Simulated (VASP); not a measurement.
## Run report: CaO, workfunction calculation (part 2 of 2)

The same run, continued: CaO (slab, 10 atoms in the cell); Kohn-Sham DFT of a periodic cell, PBE, VASP PAW PBE potentials, recommended, no spin polarisation (VASP 6.6.1); cutoff 520 eV, 8×5×1 k-mesh, Gaussian smearing of 0.03 eV. 

Geometry of the input (Å; fractional positions):
```
3.4209  0.0000  0.0000
0.0000  4.8379  0.0000
0.0000  0.0000  11.8418
Ca 0.0000  0.0000  0.2213
Ca 0.5000  0.5000  0.3507
Ca 0.0000  0.0000  0.5000
Ca 0.5000  0.5000  0.6493
Ca 0.0000  0.0000  0.7787
O  0.0000  0.5000  0.2230
O  0.5000  0.0000  0.3502
O  0.0000  0.5000  0.5000
O  0.5000  0.0000  0.6498
O  0.0000  0.5000  0.7770
```

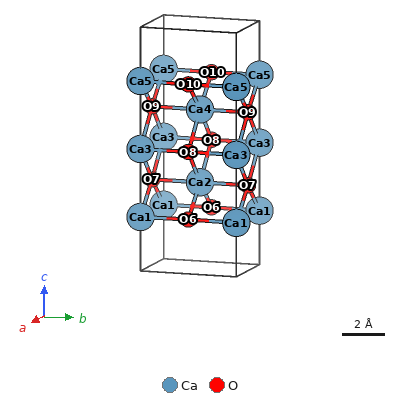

Figure 1. The structure (ball-and-stick view of the cell of the calculation, seen slightly off an axis; atoms are numbered from 1 in the order of the input).

**Parts of OUTCAR, continued**
```
 k-point     1 :       0.0000    0.0000    0.0000
  band No.  band energies     occupation
      1     -38.3137      2.00000
      2     -38.2952      2.00000
      3     -37.7290      2.00000
      4     -36.5261      2.00000
      5     -36.5102      2.00000
      6     -19.7287      2.00000
      7     -19.6424      2.00000
      8     -19.3267      2.00000
      9     -19.3080      2.00000
     10     -19.2018      2.00000
     11     -19.1831      2.00000
     12     -18.9075      2.00000
     13     -18.7777      2.00000
     14     -18.6916      2.00000
     15     -17.9839      2.00000
     16     -17.7351      2.00000
     17     -17.7125      2.00000
     18     -17.7064      2.00000
     19     -17.4424      2.00000
     20     -17.4216      2.00000
     21     -15.2477      2.00000
     22     -14.9525      2.00000
     23     -14.3500      2.00000
     24     -13.6036      2.00000
     25     -13.4714      2.00000
     26      -1.8831      2.00000
     27      -1.1950      2.00000
     28      -1.0947      2.00000
     29      -0.9674      2.00000
     30      -0.8684      2.00000
     31      -0.7684      2.00000
     32      -0.6930      2.00000
     33       0.0703      2.00000
     34       0.0890      2.00000
     35       0.1518      2.00000
     36       0.5832      2.00000
     37       0.6409      2.00000
     38       0.8807      2.00000
     39       0.9615      2.00000
     40       1.1766      2.00000
     41       2.6419      0.00000
     42       4.2168      0.00000
     43       4.6403      0.00000
     44       5.6448      0.00000
     45       5.9753      0.00000
     46       6.1159      0.00000
     47       6.2341      0.00000
     48       6.5420      0.00000

 k-point     2 :       0.1250    0.0000    0.0000
  band No.  band energies     occupation
      1     -38.3091      2.00000
      2     -38.2906      2.00000
      3     -37.7246      2.00000
      4     -36.5215      2.00000
      5     -36.5056      2.00000
      6     -19.7118      2.00000
      7     -19.6356      2.00000
      8     -19.3855      2.00000
      9     -19.3667      2.00000
     10     -19.1936      2.00000
     11     -19.1750      2.00000
     12     -18.8913      2.00000
     13     -18.7693      2.00000
     14     -18.7587      2.00000
     15     -17.9349      2.00000
     16     -17.7335      2.00000
     17     -17.7146      2.00000
     18     -17.7011      2.00000
     19     -17.5550      2.00000
     20     -17.4819      2.00000
     21     -15.1875      2.00000
     22     -14.9740      2.00000
     23     -14.2686      2.00000
     24     -13.5802      2.00000
     25     -13.5101      2.00000
     26      -1.7809      2.00000
     27      -1.2417      2.00000
     28      -1.1047      2.00000
     29      -0.9443      2.00000
     30      -0.9420      2.00000
     31      -0.8328      2.00000
     32      -0.5592      2.00000
     33      -0.0496      2.00000
     34       0.1035      2.00000
     35       0.3298      2.00000
     36       0.5769      2.00000
     37       0.5921      2.00000
     38       0.6177      2.00000
     39       0.9103      2.00000
     40       1.1483      2.00000
     41       2.9079      0.00000
     42       4.5115      0.00000
     43       4.6863      0.00000
     44       5.6156      0.00000
     45       5.7921      0.00000
     46       5.7954      0.00000
     47       6.1401      0.00000
     48       6.4278      0.00000

 k-point     3 :       0.2500    0.0000    0.0000
  band No.  band energies     occupation
      1     -38.2981      2.00000
      2     -38.2795      2.00000
      3     -37.7138      2.00000
      4     -36.5104      2.00000
      5     -36.4944      2.00000
      6     -19.6906      2.00000
      7     -19.6520      2.00000
      8     -19.4963      2.00000
      9     -19.4754      2.00000
     10     -19.1736      2.00000
     11     -19.1551      2.00000
     12     -18.9099      2.00000
     13     -18.8524      2.00000
     14     -18.7483      2.00000
     15     -17.8133      2.00000
     16     -17.8029      2.00000
     17     -17.7561      2.00000
     18     -17.7312      2.00000
     19     -17.7186      2.00000
     20     -17.5455      2.00000
     21     -15.0585      2.00000
     22     -15.0318      2.00000
     23     -14.1667      2.00000
     24     -13.5454      2.00000
     25     -13.5252      2.00000
     26      -1.6213      2.00000
     27      -1.3460      2.00000
     28      -1.2234      2.00000
     29      -1.0874      2.00000
     30      -0.8759      2.00000
     31      -0.7358      2.00000
     32      -0.3470      2.00000
     33      -0.2566      2.00000
     34       0.1506      2.00000
     35       0.2968      2.00000
     36       0.4117      2.00000
     37       0.5693      2.00000
     38       0.6055      2.00000
     39       0.7844      2.00000
     40       1.0412      2.00000
     41       3.4428      0.00000
     42       4.9119      0.00000
     43       4.9486      0.00000
     44       5.0978      0.00000
     45       5.3732      0.00000
     46       5.4749      0.00000
     47       6.2257      0.00000
     48       6.3350      0.00000

 k-point     4 :       0.3750    0.0000    0.0000
  band No.  band energies     occupation
      1     -38.2870      2.00000
      2     -38.2685      2.00000
      3     -37.7030      2.00000
      4     -36.4993      2.00000
      5     -36.4833      2.00000
      6     -19.7581      2.00000
      7     -19.7350      2.00000
      8     -19.5292      2.00000
      9     -19.4922      2.00000
     10     -19.1536      2.00000
     11     -19.1351      2.00000
     12     -19.0506      2.00000
     13     -18.8125      2.00000
     14     -18.7263      2.00000
     15     -18.0216      2.00000
     16     -17.8866      2.00000
     17     -17.7337      2.00000
     18     -17.7186      2.00000
     19     -17.6829      2.00000
     20     -17.5216      2.00000
     21     -15.1029      2.00000
     22     -14.9432      2.00000
     23     -14.2175      2.00000
     24     -13.4967      2.00000
     25     -13.4470      2.00000
     26      -1.7294      2.00000
     27      -1.3808      2.00000
     28      -1.2290      2.00000
     29      -1.1420      2.00000
     30      -0.7768      2.00000
     31      -0.6146      2.00000
     32      -0.5996      2.00000
     33      -0.1909      2.00000
     34       0.0851      2.00000
     35       0.3407      2.00000
     36       0.3968      2.00000
     37       0.5666      2.00000
     38       0.6153      2.00000
     39       0.8149      2.00000
     40       0.8319      2.00000
     41       4.0861      0.00000
     42       4.5838      0.00000
     43       4.6213      0.00000
     44       5.3000      0.00000
     45       5.4247      0.00000
     46       5.4699      0.00000
     47       5.6233      0.00000
     48       6.5467      0.00000

 k-point     5 :       0.5000    0.0000    0.0000
  band No.  band energies     occupation
      1     -38.2824      2.00000
      2     -38.2638      2.00000
      3     -37.6985      2.00000
      4     -36.4946      2.00000
      5     -36.4786      2.00000
      6     -19.8101      2.00000
      7     -19.7789      2.00000
      8     -19.5211      2.00000
      9     -19.4833      2.00000
     10     -19.1453      2.00000
     11     -19.1268      2.00000
     12     -19.1071      2.00000
     13     -18.7956      2.00000
     14     -18.7170      2.00000
     15     -18.1059      2.00000
     16     -17.9440      2.00000
     17     -17.7361      2.00000
     18     -17.7176      2.00000
     19     -17.6256      2.00000
     20     -17.5043      2.00000
     21     -15.1345      2.00000
     22     -14.9002      2.00000
     23     -14.2707      2.00000
     24     -13.4844      2.00000
     25     -13.3868      2.00000
     26      -1.8144      2.00000
     27      -1.3737      2.00000
     28      -1.2172      2.00000
     29      -1.1880      2.00000
     30      -0.7291      2.00000
     31      -0.7179      2.00000
     32      -0.5529      2.00000
     33      -0.0445      2.00000
     34       0.0119      2.00000
     35       0.2105      2.00000
     36       0.4469      2.00000
     37       0.5333      2.00000
     38       0.6636      2.00000
     39       0.7687      2.00000
     40       0.8372      2.00000
     41       4.3389      0.00000
     42       4.5777      0.00000
     43       4.5809      0.00000
     44       5.2412      0.00000
     45       5.3792      0.00000
     46       5.4224      0.00000
     47       5.5394      0.00000
     48       6.2069      0.00000

 [... the levels of 9 k-points are left out ...]

 k-point    15 :       0.5000    0.4000    0.0000
  band No.  band energies     occupation
      1     -38.2817      2.00000
      2     -38.2632      2.00000
      3     -37.6978      2.00000
      4     -36.4935      2.00000
      5     -36.4776      2.00000
      6     -19.8557      2.00000
      7     -19.8133      2.00000
      8     -19.5125      2.00000
      9     -19.4763      2.00000
     10     -19.2837      2.00000
     11     -19.2612      2.00000
     12     -19.1257      2.00000
     13     -18.8939      2.00000
     14     -18.7866      2.00000
     15     -17.9397      2.00000
     16     -17.8874      2.00000
     17     -17.8834      2.00000
     18     -17.8089      2.00000
     19     -17.6403      2.00000
     20     -17.5078      2.00000
     21     -14.7684      2.00000
     22     -14.5768      2.00000
     23     -14.0105      2.00000
     24     -13.2755      2.00000
     25     -13.1869      2.00000
     26      -2.1089      2.00000
     27      -1.8148      2.00000
     28      -1.5210      2.00000
     29      -1.3952      2.00000
     30      -1.2517      2.00000
     31      -1.1547      2.00000
     32      -0.6091      2.00000
     33      -0.5642      2.00000
     34      -0.2915      2.00000
     35      -0.1730      2.00000
     36      -0.1469      2.00000
     37       0.1474      2.00000
     38       0.2190      2.00000
     39       0.6002      2.00000
     40       0.6496      2.00000
     41       4.6059      0.00000
     42       5.2947      0.00000
     43       5.6467      0.00000
     44       5.9790      0.00000
     45       6.1113      0.00000
     46       6.4407      0.00000
     47       6.6041      0.00000
     48       6.8407      0.00000

------------------------ aborting loop because EDIFF is reached ----------------------------------------

  FORCE on cell =-STRESS in cart. coord.  units (eV):
  Direction    XX          YY          ZZ          XY          YZ          ZX
  --------------------------------------------------------------------------------------
  -------------------------------------------------------------------------------------
  Total        4.9457162     -8.5786578      0.7315967     -0.0000000      0.0000000      0.0000000
  in kB       40.4314481    -70.1309054      5.9808352     -0.0000000      0.0000000      0.0000000
  external PRESSURE =      -7.9062074 kB  Pullay stress =       0.0000000 kB

 VOLUME and BASIS-vectors are now :
 -----------------------------------------------------------------------------
  energy-cutoff  :      520.00
  volume of cell :      195.98
      direct lattice vectors                 reciprocal lattice vectors
     3.420926020  0.000000000  0.000000000     0.292318511  0.000000000  0.000000000
     0.000000000  4.837920000  0.000000000     0.000000000  0.206700400  0.000000000
     0.000000000  0.000000000 11.841810750     0.000000000  0.000000000  0.084446545

 POSITION                                       TOTAL-FORCE (eV/Angst)
 -----------------------------------------------------------------------------------
      0.00000      0.00000      2.62097         0.000000      0.000000      0.009367
      1.71046      2.41896      4.15270         0.000000      0.000000     -0.000630
      0.00000      0.00000      5.92096         0.000000      0.000000      0.000000
      1.71046      2.41896      7.68921         0.000000      0.000000      0.000630
      0.00000      0.00000      9.22084         0.000000      0.000000     -0.009367
      0.00000      2.41896      2.64116         0.000000      0.000000     -0.007260
      1.71046      0.00000      4.14691         0.000000      0.000000     -0.005508
      0.00000      2.41896      5.92096         0.000000      0.000000      0.000000
      1.71046      0.00000      7.69500         0.000000      0.000000      0.005508
      0.00000      2.41896      9.20065         0.000000      0.000000      0.007260
 -----------------------------------------------------------------------------------
    total drift:                                0.000000      0.000000     -0.473256

  FREE ENERGIE OF THE ION-ELECTRON SYSTEM (eV)
  ---------------------------------------------------
  free  energy   TOTEN  =       -60.8683945788 eV

  energy  without entropy=      -60.8683945788  energy(sigma->0) =      -60.86839458
```

**CONTCAR**
```
CaO
   1.00000000000000
     3.4209260200000000    0.0000000000000000    0.0000000000000000
     0.0000000000000000    4.8379200000000004    0.0000000000000000
     0.0000000000000000    0.0000000000000000   11.8418107500000005
  Ca              O
     5     5
Direct
     0.0000000000000000    0.0000000000000000    0.2213322568681590
     0.5000000000000000    0.5000000000000000    0.3506815075884262
     0.0000000000000000    0.0000000000000000    0.5000042699999980
     0.5000000000000000    0.5000000000000000    0.6493270424115778
     0.0000000000000000    0.0000000000000000    0.7786677431318410
     0.0000000000000000    0.5000000000000000    0.2230369868188546
     0.5000000000000000    0.0000000000000000    0.3501923319861788
     0.0000000000000000    0.5000000000000000    0.5000042699999980
     0.5000000000000000    0.0000000000000000    0.6498162180138252
     0.0000000000000000    0.5000000000000000    0.7769630131811454

  0.00000000E+00  0.00000000E+00  0.00000000E+00
  0.00000000E+00  0.00000000E+00  0.00000000E+00
  0.00000000E+00  0.00000000E+00  0.00000000E+00
  0.00000000E+00  0.00000000E+00  0.00000000E+00
  0.00000000E+00  0.00000000E+00  0.00000000E+00
  0.00000000E+00  0.00000000E+00  0.00000000E+00
  0.00000000E+00  0.00000000E+00  0.00000000E+00
  0.00000000E+00  0.00000000E+00  0.00000000E+00
  0.00000000E+00  0.00000000E+00  0.00000000E+00
  0.00000000E+00  0.00000000E+00  0.00000000E+00
```

**Results in brief**

| quantity | value |
| --- | --- |
| outcome | converged |
| electrons treated | 80 |
| free energy | −60.8684 eV |
| Fermi energy of the self-consistent step | 1.398 eV |
| gap on the k-point mesh | 1.47 eV |
| largest force (length of the vector) | 0.009 eV/Å |
| wall time | 41 s (CPU time 2.7 min) |
| peak memory | 0.34 GiB |

Hardware: 4 MPI ranks of Intel Xeon Platinum 8488C (Sapphire Rapids). The host was shared with other jobs.

A second look at the settings:

There is a warning in the output of the VASP run above:

```
The minimum charge density times volume of the cell along the axis
of the dipole correction is larger 1E-1, which could mean that your
workfunction is not accurate as there is no field free region in
your cell. Please consider either increasing the size of your cell
along the dipole correction (vacuum dimension) or perhaps
increasing the precision of your calculation.
```

The vacuum is too thin. The density hasn't died away where the dipole correction puts its step in the potential, so the correction isn't reliable.

The run was repeated with 8 Å more vacuum around the slab, and nothing else changed.

The warning no longer appears.

|  | first run | second run |
| --- | --- | --- |
| gap on the k mesh (eV) | 1.47 | 1.98 |
| energy per atom, σ → 0 (eV) | -6.0868 | -6.0930 |
| largest force on an atom (eV/Å) | 0.009 | 0.042 |

With the change the gap rises by 0.51 eV and the energy per atom falls by 0.0062 eV. As far as this setting goes, the second run's values are the better ones. The other settings are as before, and weren't tested. A separate warning, that VASP found no points to average the vacuum level over, does appear in the second run's output, so the level should be checked against the potential.

Both runs used VASP 6.6.1, the later one in a build with local bug fixes that don't change this comparison. The second took 5.3 min on one core of an Intel Xeon 6975P-C, on a shared host.

The calculation was started with:

```sh
cat potpaw_PBE.64/Ca_sv/POTCAR potpaw_PBE.64/O/POTCAR > POTCAR
mpirun -np 4 vasp_std > vasp.out
```
